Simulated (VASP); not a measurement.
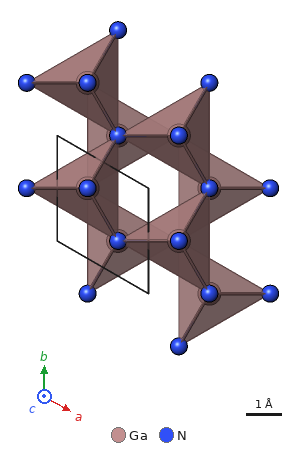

Starting structure of solid GaN (set up in P6_3mc). A polyhedral model of the cell of the calculation, repeated 2 × 2 × 1 with one cell outlined, seen along the c axis.

The run lets cell and atoms move.

These are results of Kohn-Sham DFT of a periodic cell, PBE, VASP PAW PBE potentials, recommended (VASP 6.6.1), not measurements.

Input
```
  PREC = Accurate
  ENCUT = 250
  EDIFF = 1E-7
  ISMEAR = 0
  SIGMA = 0.02
  LREAL = False
  LASPH = True
  NELM = 100
  ALGO = Normal
  ISIF = 3
  LWAVE = False
  LCHARG = False
  GGA = PE
  IBRION = 2
  NSW = 80
  EDIFFG = -0.002
  KPAR = 4
```

Command:
```bash
cat potpaw_PBE.64/Ga_d/POTCAR potpaw_PBE.64/N/POTCAR > POTCAR
mpirun -np 4 vasp_std > vasp.out
```

The structure:
```
Ga N
1.0
     3.06439    0.00000    0.00000
    -1.53220    2.65384    0.00000
     0.00000    0.00000    4.99211
Ga N
2 2
Cartesian
  0.0000 1.7692 4.9891
  1.5322 0.8846 2.4931
  0.0000 1.7692 1.8750
  1.5322 0.8846 4.3711
```

Predict the outcome.

Over 8 geometry steps the energy falls by 13.4 meV per atom. The largest force component goes from 0.0049 to 0.00087 eV/Å. Pressure: −13.42 GPa at the start and 0.02 GPa at the end. No atom moves by more than 0.005 Å relative to the cell. The volume changes by −3.1 %, with a = b 3.064 → 3.031 Å (−1.1 %), c 4.992 → 4.945 Å (−0.9 %). Among the contacts that change: Ga–N 1.878 → 1.858 Å. The space group stays P6_3mc (No. 186). At step 1 the optimiser overshot: the energy rose above the start, and later steps came back.

The end point in the same view:

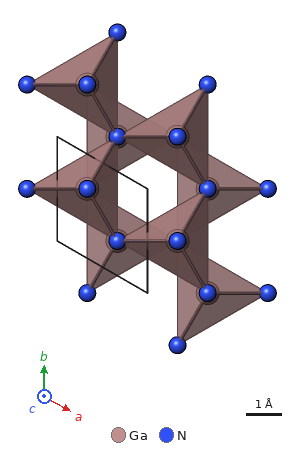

The PBE cell relaxation behind this (4 atoms in its input) needed 18 s of wall time on 4 MPI ranks of Intel Xeon 6975P-C (Granite Rapids). The host was shared with other jobs.

A closer look at the VASP input:

There is a fault in the input of the VASP run above. ENCUT = 250 eV lies below the default cutoff (ENMAX) of the N potential. An incomplete basis shows most in the stress, where it acts as a false pressure (Pulay stress), and so also in a relaxed cell. The usual choice for stresses is about 1.3 times the largest ENMAX.

The run was repeated with this line in the INCAR, all else as before:

```
ENCUT = 520
```

|  | first run | second run |
| --- | --- | --- |
| relaxed volume per atom (Å³) | 9.83 | 11.74 |
| relaxed length of the first cell vector (Å) | 3.031 | 3.217 |
| relaxed length of the third cell vector (Å) | 4.945 | 5.241 |
| gap on the k mesh (eV) | 2.56 | 1.73 |

With the change the relaxed volume per atom grows by 1.91 Å³ (19 %) and the gap falls by 0.83 eV. As far as this setting goes, the second run's values are the better ones. But the second run ends far from its input cell, whose plane waves it kept, so it should be relaxed again from there. The other settings and the input cell are as before, and weren't tested.

Both runs used VASP 6.6.1, the later one in a build with local bug fixes that don't change this comparison. The second took 266 s on one core of an Intel Xeon 6975P-C, on a shared host.
